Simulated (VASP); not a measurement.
# NaCl: excitons from the Bethe-Salpeter equation, part 4 of 4

What does the electron-hole attraction do to the spectrum of NaCl? The cell is of the rock-salt type, one of the forms listed for this formula. The start is a cell from a database of measured crystal structures.

VASP 6.6.1, plane waves and PAW; the level of theory is named at each step.

So far. Step 4 (G0W0): GW takes the gap from 5.156 to 7.888 eV. The value holds for 104 bands, ENCUTGW = 100 eV and this mesh, and isn't shown to be converged in them. Step 5 (BSE, Tamm-Dancoff): The lowest excitation lies at 7.065 eV, -824 meV against the direct gap of these orbitals. No second mesh in this session tests these energies, peaks and heights.

The database entry behind the starting cell differs from later determinations by our own check (an axis about 0.4 % short against later determinations), so it need not match the best structure at ambient conditions.

### Step 6. Independent quasiparticles

This step: BSE on G0W0 on PBE, independent quasiparticles; plane waves and PAW (Cl_GW, Na_sv_GW) (VASP 6.6.1).

With LADDER and LHARTREE off the pairs don't interact at all, so the lowest line must equal the direct gap.

File INCAR:

```
SYSTEM = NaCl
PREC = Accurate
ENCUT = 400
ISMEAR = 0
SIGMA = 0.01
LREAL = .FALSE.
GGA = PE
NBANDS = 104
ALGO = BSE
NBANDSO = 3
NBANDSV = 4
OMEGAMAX = 25
NEDOS = 1000
CSHIFT = 0.1
PRECFOCK = Fast
LWAVE = .FALSE.
LCHARG = .FALSE.
ENCUTGW = 100
ANTIRES = 0
LADDER = .FALSE.
LHARTREE = .FALSE.
```

File POSCAR:

```
NaCl
1.0
    0.0000000000      2.8100000000      2.8100000000
    2.8100000000      0.0000000000      2.8100000000
    2.8100000000      2.8100000000      0.0000000000
Cl Na
1 1
Direct
    0.5000000000      0.5000000000      0.5000000000
    0.0000000000      0.0000000000      0.0000000000
```

File KPOINTS:

```
Automatic mesh
0
Gamma
10 10 10
0 0 0
```

The projector-augmented-wave data sets are Cl_GW and Na_sv_GW (PBE family, release 64).

The run is started by

```
$ mpirun -np 8 vasp_std
```

The log of the run:

```text
[banner, memory and clock lines left out]
 LDA part: xc-table for (Slater+PW92), standard interpolation
 found WAVECAR, reading the header
 POSCAR, INCAR and KPOINTS ok, starting setup
 FFT: planning ... GRIDC
 FFT: planning ... GRID_SOFT
 FFT: planning ... GRID
 reading WAVECAR
 the WAVECAR file was read successfully
 initial charge from wavefunction
 available memory per node:     41.90 GB, setting MAXMEM to     42904

 Doing            0  frequencies on each core in blocks of            0
 parallelization over k-points
 Using distributed matrix
 Using distributed eigensolver
 allocating two-electron 4 orbital integral table    3    4    3    4
 BSE setting up matrix
 available memory per node:     41.23 GB, setting MAXMEM to     42222
 Calculate matrix elements of the BSE Hamiltonian:
 Workload is divided into blocks of two-electron 4 orbital integrals computed in
  parallel.
 Each block/integral has dimensions  of (   3,   4,   3,   4) orbitals
 Total number of blocks/integrals:               500500
 Number of spins:                                     1
 Number of kpoints:                                1000
 Spin channel:                                        1
  Number of blocks of unoccupied bands:               1
  Number of blocks of occupied bands:                 1
 Number of rows/columns of blocks:                 1000

                                                        Time (sec)
               Integrals                 Ranks       Real         CPU
  [         1 -       8000/    500500]     8         0.36        0.00
  [      8001 -      16000/    500500]     8         0.69        0.00
  [     16001 -      24000/    500500]     8         1.01        0.00
  [     24001 -      32000/    500500]     8         1.36        0.00
  [     32001 -      40000/    500500]     8         1.75        0.00
  [     40001 -      48000/    500500]     8         2.14        0.00
  [     48001 -      56000/    500500]     8         2.52        0.00
  [     56001 -      64000/    500500]     8         2.89        0.00
  [     64001 -      72000/    500500]     8         3.20        0.00
  [     72001 -      80000/    500500]     8         3.58        0.00
  [     80001 -      88000/    500500]     8         3.90        0.00
  [     88001 -      96000/    500500]     8         4.25        0.00
  [     96001 -     104000/    500500]     8         4.63        0.00
  [    104001 -     112000/    500500]     8         4.96        0.00
  [    112001 -     120000/    500500]     8         5.28        0.00
  [    120001 -     128000/    500500]     8         5.64        0.00
  [    128001 -     136000/    500500]     8         6.01        0.00
  [    136001 -     144000/    500500]     8         6.36        0.00
  [    144001 -     152000/    500500]     8         6.67        0.00
  [    152001 -     160000/    500500]     8         6.98        0.00
  [    160001 -     168000/    500500]     8         7.30        0.00
  [    168001 -     176000/    500500]     8         7.63        0.00
  [    176001 -     184000/    500500]     8         8.06        0.00
  [    184001 -     192000/    500500]     8         8.39        0.00
  [    192001 -     200000/    500500]     8         8.70        0.00
  [    200001 -     208000/    500500]     8         9.02        0.00
  [    208001 -     216000/    500500]     8         9.32        0.00
  [    216001 -     224000/    500500]     8         9.70        0.00
  [    224001 -     232000/    500500]     8        10.08        0.00
  [    232001 -     240000/    500500]     8        10.40        0.00
  [    240001 -     248000/    500500]     8        10.70        0.00
  [    248001 -     256000/    500500]     8        11.01        0.00
  [    256001 -     264000/    500500]     8        11.31        0.00
  [    264001 -     272000/    500500]     8        11.64        0.00
  [    272001 -     280000/    500500]     8        11.93        0.00
  [    280001 -     288000/    500500]     8        12.24        0.00
  [    288001 -     296000/    500500]     8        12.58        0.00
  [    296001 -     304000/    500500]     8        12.93        0.00
  [    304001 -     312000/    500500]     8        13.22        0.00
  [    312001 -     320000/    500500]     8        13.52        0.00
  [    320001 -     328000/    500500]     8        13.81        0.00
  [    328001 -     336000/    500500]     8        14.15        0.00
  [    336001 -     344000/    500500]     8        14.46        0.00
  [    344001 -     352000/    500500]     8        14.76        0.00
  [    352001 -     360000/    500500]     8        15.06        0.00
  [    360001 -     368000/    500500]     8        15.42        0.00
  [    368001 -     376000/    500500]     8        15.74        0.00
  [    376001 -     384000/    500500]     8        16.04        0.00
  [    384001 -     392000/    500500]     8        16.34        0.00
  [    392001 -     400000/    500500]     8        16.61        0.00
  [    400001 -     408000/    500500]     8        16.93        0.00
  [    408001 -     416000/    500500]     8        17.21        0.00
  [    416001 -     424000/    500500]     8        17.54        0.00
  [    424001 -     432000/    500500]     8        17.85        0.00
[...]
[    496001 -     500000/    500500]     8        20.56        0.00
  [    500001 -     500500/    500500]     8        20.60        0.00

[... 7 parts as in an earlier step ...]
```

It took 5.4 min on 8 MPI ranks of Intel Xeon 6975P-C (Granite Rapids), shared host; peak memory 11 GiB; 43 min of CPU time.

Parts of OUTCAR (step 6):

```text
   NELECT =      16.0000    total number of electrons

 E-fermi :   1.2810

[... 8 parts as in an earlier step ...]

[... 2 further parts left out ...]
```

Numbers from this step:

```yaml
lowest_excitation: 7.888 eV
```

The imaginary dielectric function, xx has structure finer than the step of the table below, so its rows give means over 1 eV, whole bins alone (the curve runs from 0 to 25 eV). Peaks (eV: height): 9.2: 1.49, 10.6: 3.48, 12.0: 5.36, 13.0: 3.90, 14.0: 4.90.

From 3 filled and 4 empty bands alone, without any pair above OMEGAMAX = 25 eV, so strength is missing wherever others contribute; lines are broadened by CSHIFT, which also makes the tail under the first line. Table of imaginary dielectric function, xx by photon energy; means over each step:

| photon energy (eV) | imaginary dielectric function, xx |
| --- | --- |
| 1 | 0.00151 |
| 2 | 0.00318 |
| 3 | 0.00519 |
| 4 | 0.00781 |
| 5 | 0.0117 |
| 6 | 0.0183 |
| 7 | 0.0345 |
| 8 | 0.283 |
| 9 | 0.728 |
| 10 | 1.45 |
| 11 | 2.86 |
| 12 | 3.89 |
| 13 | 3.11 |
| 14 | 4.08 |
| 15 | 2.83 |
| 16 | 1.37 |
| 17 | 0.581 |
| 18 | 0.126 |
| 19 | 0.0329 |
| 20 | 0.0181 |
| 21 | 0.0124 |
| 22 | 0.00924 |
| 23 | 0.00716 |
| 24 | 0.00570 |

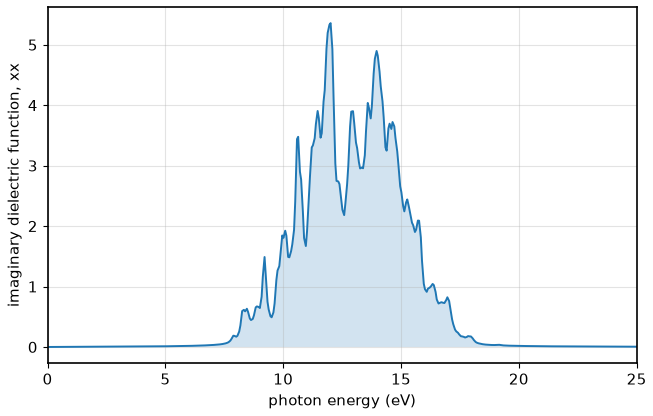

Imaginary dielectric function, xx against photon energy.

The lowest excitation lies at 7.888 eV, +824 meV against the Tamm-Dancoff singlet. No second mesh in this session tests these energies, peaks and heights.

### Step 7. Summary

This step: BSE on G0W0 on PBE; plane waves and PAW (VASP 6.6.1).

This step runs nothing: it gathers the runs above.

Cost is wall time times ranks on a shared host, for this step alone, without the steps before it. Excitations by level:

| level | first excitation (eV) | cost (core minutes) |
| --- | --- | --- |
| BSE, Tamm-Dancoff | 7.065 | 73.76 |
| independent quasiparticles | 7.888 | 43.35 |

### Step 8. Outcome

* BSE, Tamm-Dancoff: lowest vertical excitation 7.065 eV; direct gap 7.888 eV
* independent quasiparticles: lowest vertical excitation 7.888 eV; direct gap 7.888 eV

The Bethe-Salpeter equation puts the lowest vertical singlet excitation at 7.065 eV, 0.82 eV below the direct gap of 7.888 eV; the states within 10 meV of it carry 100 % of the strength of the strongest such group among the lowest 40 states. Attraction and local fields together move the centre of weight of eps2 xx over the computed range by -2.29 eV against the run of independent quasiparticles. The spectra were run on one mesh, so the distance from the gap isn't shown to be converged; coarse meshes tend to overstate it. Bands, response cutoff and mesh of the GW step weren't tested in this session. Only the bands set by NBANDSO and NBANDSV form pairs, and any pair above OMEGAMAX = 25 eV is dropped, so the spectrum is that of this window; the window can cut degenerate bands. Not tabulated here, as repeats of values shown or as unfit to read for their mesh, reference level or band range: eps2 curves (empty bands); eps1 curves and static values (BSE, empty bands, independent quasiparticles); gaps (empty bands); line lists of runs without attraction (independent quasiparticles).

### A fault in the set-up: too few frequencies

The input and log of the run discussed here aren't shown above.

The frequency grid of the G0W0 run drew no warning, which doesn't mean that it is fine enough. The input set NOMEGA = 48 and nothing else about the grid, which reaches 171 eV with a spacing of 1.50 eV near 10 eV. A coarse grid also brings a wide broadening, because the default CSHIFT goes as OMEGAMAX/NOMEGA, and that shifts the quasiparticle levels.

The rerun takes more frequencies, sets the end of the grid's dense part (OMEGAMAX), and fixes CSHIFT so that grid and broadening can be tested one at a time. After a fresh ground state and empty bands, the GW step runs with these changes:

```diff
-NOMEGA = 48
+NOMEGA = 384
+MAXMEM = 1400
+OMEGAMAX = 30
+CSHIFT = 0.2
```

MAXMEM only caps each rank's memory. Started by `mpirun -np 13 vasp_std`, it gives these band edges in OUTCAR:

```text
 k-point   1 :       0.0000    0.0000    0.0000
  band No.  KS-energies  QP-energies   sigma(KS)   V_xc(KS)     V^pw_x(r,r')   Z            occupation Imag(sigma)
    ...
      8      -0.8754      -2.6510     -16.7592     -14.5356     -18.8561       0.7985       2.0000       0.0240
      9       4.2803       5.1917      -7.1051      -8.1647      -4.1364       0.8602       0.0000      -0.0307
```

One finer run alone wouldn't show convergence, so it is part of a series:

| run | NOMEGA | OMEGAMAX (eV) | CSHIFT (eV) | spacing near 10 eV (eV) | gap (eV) | wall time |
| --- | --- | --- | --- | --- | --- | --- |
| first run | 48 | default | default | 1.50 | 7.888 | 18 min |
| the same again | 48 | default | default | 1.50 | 7.888 | 20 min |
| test | 192 | 30 | 0.4 | 0.29 | 7.846 | 19 min |
| test | 192 | 30 | 0.2 | 0.29 | 7.844 | 18 min |
| rerun | 384 | 30 | 0.2 | 0.15 | 7.843 | 19 min |

Doubling the grid from 192 to 384 points moves the gap by 1 meV. Halving the broadening from 0.4 to 0.2 eV moves it by 2 meV. That leaves about 0.02 eV of doubt from the frequency integration. The first run was on 8 MPI ranks of Intel Xeon 6975P-C (Granite Rapids), shared host. The new runs used another build of VASP 6.6.1, on 13 MPI ranks of AMD EPYC (Zen 4) in a virtual machine, shared host.

The Bethe-Salpeter steps read the quasiparticle levels and the screening, so they were run again on the new ones:

| step | lowest excitation, first (eV) | rerun (eV) | below the direct gap, first (eV) | below it, rerun (eV) | wall time |
| --- | --- | --- | --- | --- | --- |
| BSE, Tamm-Dancoff | 7.065 | 7.023 | 0.824 | 0.819 | 9.2 min → 6.7 min |
| independent quasiparticles | 7.888 | 7.843 | 0.000 | 0.000 | 5.4 min → 3.2 min |

The quasiparticle gap on this mesh is 7.84 eV, not 7.89 eV: the first grid put it 0.05 eV too high. The GW correction to the starting gap is +2.69 eV in place of +2.73 eV. Any other number above that rests on the quasiparticle levels is still that of the coarse grid. Convergence in the bands, the response cutoff and the k mesh is a separate matter, which this test doesn't settle.

[Lines on the potential files, build, host, timing and source positions are cut from VASP's logs without a mark.]

[Logs are printed without paths, hosts, clocks, repeated set-up lines and the standing remarks that a program may print on its own settings, such as how far it seeks lower states.]

[Hosts, paths, dates, database ids (printed as entryN), source tags and the programs' standing remarks are cut or masked in the printed files.]

[Pressures printed for these runs are not shown converged in the cutoff: they can be off by several GPa and have the wrong sign.]
